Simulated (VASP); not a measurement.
## Workfunction calculation, with input and output: Re (part 2 of 2)

Continued. System: Re (slab, 12 atoms in the cell). Method: Kohn-Sham DFT of a periodic cell, PBEsol, VASP PAW PBE potentials, recommended, no spin polarisation (VASP 6.6.1); cutoff 520 eV, 12×8×1 k-mesh, methfessel-paxton of 0.1 eV. 

Geometry of the input (Å; fractional positions):
```
2.7600  0.0000  0.0000
0.0000  4.4574  0.0000
0.0000  0.0000  17.7479
Re 0.0000  0.0000  0.1409
Re 0.5000  0.0000  0.2755
Re 0.5000  0.5000  0.1858
Re 0.0000  0.0000  0.4102
Re 0.0000  0.5000  0.3204
Re 0.5000  0.0000  0.5449
Re 0.5000  0.5000  0.4551
Re 0.0000  0.0000  0.6796
Re 0.0000  0.5000  0.5898
Re 0.5000  0.0000  0.8142
Re 0.5000  0.5000  0.7245
Re 0.0000  0.5000  0.8591
```

Parts of OUTCAR, continued:
```
 k-point     1 :       0.0000    0.0000    0.0000
  band No.  band energies     occupation
      1      -4.2576      2.00000
      2      -3.6126      2.00000
      3      -2.5951      2.00000
      4      -1.5375      2.00000
      5      -1.0123      2.00000
      6      -0.8851      2.00000
      7      -0.5394      2.00000
      8      -0.4962      2.00000
      9      -0.3901      2.00000
     10      -0.1605      2.00000
     11       0.3146      2.00000
     12       0.3246      2.00000
     13       0.3373      2.00000
     14       0.8413      2.00000
     15       1.7626      2.00000
     16       2.5390      2.00000
     17       2.7484      2.00000
     18       2.9926      2.00000
     19       2.9964      2.00000
     20       3.1409      2.00000
     21       3.4296      2.00000
     22       3.5376      2.00000
     23       3.5684      2.00000
     24       3.7563      2.00000
     25       3.7988      2.00000
     26       3.9320      2.00000
     27       3.9659      2.00000
     28       4.0237      2.00000
     29       4.0959      2.00000
     30       4.2119      2.00000
     31       4.2186      2.00000
     32       4.2854      2.00000
     33       4.3380      2.00000
     34       4.4453      2.00000
     35       4.4864      2.00000
     36       4.5096      2.00000
     37       4.5914      2.00000
     38       4.6708      2.00000
     39       4.7136      2.00000
     40       4.7393      2.00000
     41       4.8654      2.00000
     42       4.9787      2.00000
     43       5.0733      2.00000
     44       5.1188      2.00005
     45       5.3131      2.06958
     46       5.3368      2.06017
     47       5.4610      0.69284
     48       5.5777     -0.06672
     49       5.7042     -0.00135
     50       5.7882     -0.00001

 k-point     2 :       0.0833    0.0000    0.0000
  band No.  band energies     occupation
      1      -4.0482      2.00000
      2      -3.4126      2.00000
      3      -2.4010      2.00000
      4      -1.3310      2.00000
      5      -0.8195      2.00000
      6      -0.6636      2.00000
      7      -0.3180      2.00000
      8      -0.2853      2.00000
      9      -0.1842      2.00000
     10       0.0631      2.00000
     11       0.3343      2.00000
     12       0.5309      2.00000
     13       0.5766      2.00000
     14       0.8296      2.00000
     15       1.7090      2.00000
     16       2.3091      2.00000
     17       2.5013      2.00000
     18       2.8219      2.00000
     19       2.8557      2.00000
     20       2.9414      2.00000
     21       3.2240      2.00000
     22       3.4187      2.00000
     23       3.5513      2.00000
     24       3.6499      2.00000
     25       3.7162      2.00000
     26       3.8450      2.00000
     27       3.8996      2.00000
     28       3.9018      2.00000
     29       4.0457      2.00000
     30       4.0811      2.00000
     31       4.0867      2.00000
     32       4.3400      2.00000
     33       4.3412      2.00000
     34       4.3800      2.00000
     35       4.4007      2.00000
     36       4.4114      2.00000
     37       4.6380      2.00000
     38       4.7216      2.00000
     39       4.8128      2.00000
     40       4.8264      2.00000
     41       4.8857      2.00000
     42       4.9719      2.00000
     43       4.9991      2.00000
     44       5.0375      2.00000
     45       5.1574      2.00042
     46       5.3897      1.76978
     47       5.3987      1.66870
     48       5.5553     -0.06761
     49       5.6121     -0.03741
     50       5.6833     -0.00345

 k-point     3 :       0.1667    0.0000    0.0000
  band No.  band energies     occupation
      1      -3.4522      2.00000
      2      -2.8551      2.00000
      3      -1.8789      2.00000
      4      -0.7931      2.00000
      5      -0.3191      2.00000
      6      -0.0988      2.00000
      7       0.1738      2.00000
      8       0.2517      2.00000
      9       0.3398      2.00000
     10       0.4065      2.00000
     11       0.6587      2.00000
     12       0.7609      2.00000
     13       0.9385      2.00000
     14       1.2002      2.00000
     15       1.4931      2.00000
     16       1.9301      2.00000
     17       1.9971      2.00000
     18       2.3601      2.00000
     19       2.4538      2.00000
     20       2.5010      2.00000
     21       2.7288      2.00000
     22       3.1357      2.00000
     23       3.2313      2.00000
     24       3.2587      2.00000
     25       3.4963      2.00000
     26       3.5305      2.00000
     27       3.6840      2.00000
     28       3.7542      2.00000
     29       3.8245      2.00000
     30       3.8486      2.00000
     31       4.0062      2.00000
     32       4.0311      2.00000
     33       4.1647      2.00000
     34       4.1870      2.00000
     35       4.2674      2.00000
     36       4.4693      2.00000
     37       4.6329      2.00000
     38       4.7042      2.00000
     39       4.7795      2.00000
     40       4.8489      2.00000
     41       4.9790      2.00000
     42       5.0900      2.00001
     43       5.1861      2.00173
     44       5.1900      2.00207
     45       5.2069      2.00431
     46       5.3079      2.06711
     47       5.3882      1.78512
     48       5.7423     -0.00019
     49       5.8534     -0.00000
     50       6.0483     -0.00000

 k-point     4 :       0.2500    0.0000    0.0000
  band No.  band energies     occupation
      1      -2.5621      2.00000
      2      -2.0654      2.00000
      3      -1.2140      2.00000
      4      -0.1999      2.00000
      5       0.2211      2.00000
      6       0.2980      2.00000
      7       0.3147      2.00000
      8       0.5178      2.00000
      9       0.5855      2.00000
     10       0.6433      2.00000
     11       0.9121      2.00000
     12       1.0863      2.00000
     13       1.1666      2.00000
     14       1.4225      2.00000
     15       1.4816      2.00000
     16       1.6555      2.00000
     17       1.8746      2.00000
     18       2.0096      2.00000
     19       2.1675      2.00000
     20       2.2552      2.00000
     21       2.3292      2.00000
     22       2.4079      2.00000
     23       3.0123      2.00000
     24       3.0507      2.00000
     25       3.2456      2.00000
     26       3.3096      2.00000
     27       3.4821      2.00000
     28       3.5096      2.00000
     29       3.6366      2.00000
     30       3.7010      2.00000
     31       3.7164      2.00000
     32       3.7331      2.00000
     33       3.9852      2.00000
     34       4.0652      2.00000
     35       4.1559      2.00000
     36       4.2825      2.00000
     37       4.3482      2.00000
     38       4.5641      2.00000
     39       4.6798      2.00000
     40       4.9122      2.00000
     41       4.9516      2.00000
     42       5.1671      2.00069
     43       5.6674     -0.00659
     44       5.7484     -0.00013
     45       5.9241     -0.00000
     46       6.1882     -0.00000
     47       6.2990     -0.00000
     48       6.3974     -0.00000
     49       6.5719     -0.00000
     50       6.6931     -0.00000

 k-point     5 :       0.3333    0.0000    0.0000
  band No.  band energies     occupation
      1      -1.5231      2.00000
      2      -1.2419      2.00000
      3      -0.6773      2.00000
      4       0.0678      2.00000
      5       0.0969      2.00000
      6       0.1261      2.00000
      7       0.2244      2.00000
      8       0.3547      2.00000
      9       0.5344      2.00000
     10       0.5676      2.00000
     11       0.6390      2.00000
     12       0.9279      2.00000
     13       0.9965      2.00000
     14       1.1087      2.00000
     15       1.4234      2.00000
     16       1.6032      2.00000
     17       1.8959      2.00000
     18       2.0325      2.00000
     19       2.2412      2.00000
     20       2.2668      2.00000
     21       2.5281      2.00000
     22       2.5568      2.00000
     23       2.6061      2.00000
     24       2.6162      2.00000
     25       3.1651      2.00000
     26       3.2205      2.00000
     27       3.4573      2.00000
     28       3.5285      2.00000
     29       3.6626      2.00000
     30       3.7081      2.00000
     31       3.8165      2.00000
     32       3.8360      2.00000
     33       3.9485      2.00000
     34       4.1803      2.00000
     35       4.2161      2.00000
     36       4.2329      2.00000
     37       4.3588      2.00000
     38       4.3619      2.00000
     39       4.6682      2.00000
     40       4.7432      2.00000
     41       5.1183      2.00005
     42       5.7089     -0.00108
     43       6.1960     -0.00000
     44       6.6698     -0.00000
     45       6.7018     -0.00000
     46       6.7745     -0.00000
     47       6.8732     -0.00000
     48       7.0311     -0.00000
     49       7.4250     -0.00000
     50       7.6702      0.00000

 [... the levels of 18 k-points are left out ...]

 k-point    24 :       0.1667    0.3750    0.0000
  band No.  band energies     occupation
      1      -2.0738      2.00000
      2      -1.5989      2.00000
      3      -0.9014      2.00000
      4      -0.5305      2.00000
      5      -0.4335      2.00000
      6      -0.2247      2.00000
      7      -0.1853      2.00000
      8      -0.0457      2.00000
      9       0.3137      2.00000
     10       0.3501      2.00000
     11       0.9900      2.00000
     12       1.0154      2.00000
     13       1.3110      2.00000
     14       1.3951      2.00000
     15       1.6339      2.00000
     16       1.8515      2.00000
     17       2.0953      2.00000
     18       2.1015      2.00000
     19       2.2751      2.00000
     20       2.2991      2.00000
     21       2.4084      2.00000
     22       2.6210      2.00000
     23       2.8587      2.00000
     24       2.9154      2.00000
     25       2.9690      2.00000
     26       3.0842      2.00000
     27       3.1159      2.00000
     28       3.1808      2.00000
     29       3.4380      2.00000
     30       3.5002      2.00000
     31       3.6070      2.00000
     32       3.6432      2.00000
     33       3.8383      2.00000
     34       3.9264      2.00000
     35       4.1066      2.00000
     36       4.1583      2.00000
     37       4.2877      2.00000
     38       4.5269      2.00000
     39       4.6548      2.00000
     40       4.7264      2.00000
     41       4.8414      2.00000
     42       4.8557      2.00000
     43       5.1987      2.00304
     44       5.4072      1.55795
     45       5.5711     -0.06984
     46       5.7361     -0.00027
     47       6.2108     -0.00000
     48       6.3618     -0.00000
     49       6.4830     -0.00000
     50       6.5391     -0.00000

 [... further k-points ...]

------------------------ aborting loop because EDIFF is reached ----------------------------------------

  FORCE on cell =-STRESS in cart. coord.  units (eV):
  Direction    XX          YY          ZZ          XY          YZ          ZX
  --------------------------------------------------------------------------------------
  -------------------------------------------------------------------------------------
  Total      -14.7994788    -16.8360595    -10.3916988      0.0000000      0.0000000      0.0000000
  in kB     -108.5974150   -123.5416847    -76.2534707      0.0000000      0.0000000      0.0000000
  external PRESSURE =    -102.7975235 kB  Pullay stress =       0.0000000 kB

 VOLUME and BASIS-vectors are now :
 -----------------------------------------------------------------------------
  energy-cutoff  :      520.00
  volume of cell :      218.34
      direct lattice vectors                 reciprocal lattice vectors
     2.760000000  0.000000000  0.000000000     0.362318841  0.000000000  0.000000000
     0.000000000  4.457400000  0.000000000     0.000000000  0.224346031  0.000000000
     0.000000000  0.000000000 17.747893945     0.000000000  0.000000000  0.056344714

 POSITION                                       TOTAL-FORCE (eV/Angst)
 -----------------------------------------------------------------------------------
      0.00000      0.00000      2.50000         0.000000      0.000000      1.501701
      1.38000      0.00000      4.89023         0.000000      0.000000     -0.954335
      1.38000      2.22870      3.29674         0.000000      0.000000     -0.204909
      0.00000      0.00000      7.28046         0.000000      0.000000      0.037194
      0.00000      2.22870      5.68697         0.000000      0.000000     -0.253354
      1.38000      0.00000      9.67069         0.000000      0.000000      0.028590
      1.38000      2.22870      8.07720         0.000000      0.000000     -0.028590
      0.00000      0.00000     12.06092         0.000000      0.000000      0.253354
      0.00000      2.22870     10.46743         0.000000      0.000000     -0.037194
      1.38000      0.00000     14.45115         0.000000      0.000000      0.204909
      1.38000      2.22870     12.85766         0.000000      0.000000      0.954335
      0.00000      2.22870     15.24789         0.000000      0.000000     -1.501701
 -----------------------------------------------------------------------------------
    total drift:                                0.000000     -0.000000      0.000000

  FREE ENERGIE OF THE ION-ELECTRON SYSTEM (eV)
  ---------------------------------------------------
  free  energy   TOTEN  =      -155.1540001054 eV

  energy  without entropy=     -155.1493578310  energy(sigma->0) =     -155.15245268
```

CONTCAR:
```
Re
   1.00000000000000
     2.7599999999999998    0.0000000000000000    0.0000000000000000
     0.0000000000000000    4.4573999999999998    0.0000000000000000
     0.0000000000000000    0.0000000000000000   17.7478939448000013
  Re
    12
Direct
     0.0000000000000000    0.0000000000000000    0.1408617837999984
     0.5000000000000000    0.0000000000000000    0.2755386150000021
     0.5000000000000000    0.5000000000000000    0.1857540609000026
     0.0000000000000000    0.0000000000000000    0.4102154460000023
     0.0000000000000000    0.5000000000000000    0.3204308919000027
     0.5000000000000000    0.0000000000000000    0.5448922769000006
     0.5000000000000000    0.5000000000000000    0.4551077230999994
     0.0000000000000000    0.0000000000000000    0.6795691080999973
     0.0000000000000000    0.5000000000000000    0.5897845539999977
     0.5000000000000000    0.0000000000000000    0.8142459390999974
     0.5000000000000000    0.5000000000000000    0.7244613849999979
     0.0000000000000000    0.5000000000000000    0.8591382162000016

  0.00000000E+00  0.00000000E+00  0.00000000E+00
  0.00000000E+00  0.00000000E+00  0.00000000E+00
  0.00000000E+00  0.00000000E+00  0.00000000E+00
  0.00000000E+00  0.00000000E+00  0.00000000E+00
  0.00000000E+00  0.00000000E+00  0.00000000E+00
  0.00000000E+00  0.00000000E+00  0.00000000E+00
  0.00000000E+00  0.00000000E+00  0.00000000E+00
  0.00000000E+00  0.00000000E+00  0.00000000E+00
  0.00000000E+00  0.00000000E+00  0.00000000E+00
  0.00000000E+00  0.00000000E+00  0.00000000E+00
  0.00000000E+00  0.00000000E+00  0.00000000E+00
  0.00000000E+00  0.00000000E+00  0.00000000E+00
```

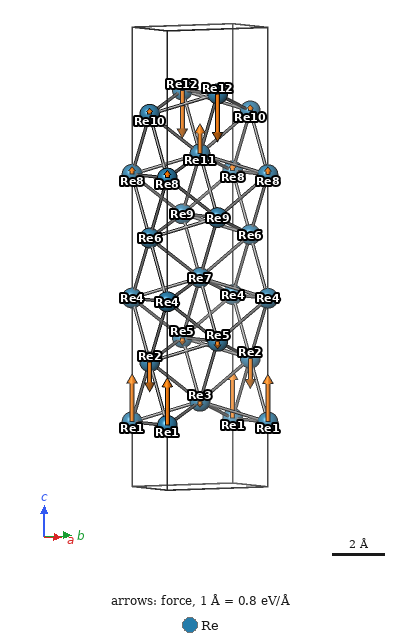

*Forces on the atoms as orange arrows (ball-and-stick view of the cell of the calculation, seen at an oblique angle; atoms are numbered from 1 in the order of the input); the smallest are left out.*

The largest act on Re1, Re12 (1.50 eV/Å); Re2, Re11 (0.95 eV/Å). The geometry is not a stationary point of this energy.

Key numbers:

```tsv
quantity	value
outcome	converged
electrons treated	84
free energy	−155.1540 eV
Fermi energy of the self-consistent step	5.442 eV
gap on the k-point mesh	none (metallic)
largest force (length of the vector)	1.502 eV/Å
hardware	1 thread of Intel Xeon (Granite Rapids), 144 GiB of memory available, shared host
wall time	16 min
peak memory	0.48 GiB
```

Notes:

Spin–orbit coupling is left out, which matters for Re.

Checking the settings:

The output of the VASP run above holds a warning:

```
The minimum charge density times volume of the cell along the axis
of the dipole correction is larger 1E-1, which could mean that your
workfunction is not accurate as there is no field free region in
your cell. Please consider either increasing the size of your cell
along the dipole correction (vacuum dimension) or perhaps
increasing the precision of your calculation.
```

The vacuum is too thin. The density hasn't died away where the dipole correction puts its step in the potential, so the correction isn't reliable.

The run was repeated with 8 Å more vacuum around the slab, and nothing else changed.

The warning no longer appears.

|  | first run | second run |
| --- | --- | --- |
| energy per atom, σ → 0 (eV) | -12.9294 | -12.9226 |
| largest force on an atom (eV/Å) | 1.502 | 1.660 |

With the change the largest force rises by 0.158 eV/Å and the energy per atom rises by 0.0068 eV. As far as this setting goes, the second run's values are the better ones. The other settings are as before, and weren't tested. A separate warning, that VASP found no points to average the vacuum level over, does appear in the second run's output, so the level should be checked against the potential.

Both runs used VASP 6.6.1, the later one in a build with local bug fixes that don't change this comparison. The second took 88 min on one core of an Intel Xeon Platinum 8375C, on a shared host.

Launch command:

```sh
cat potpaw_PBE.64/Re/POTCAR > POTCAR
mpirun -np 1 vasp_std > vasp.out
```
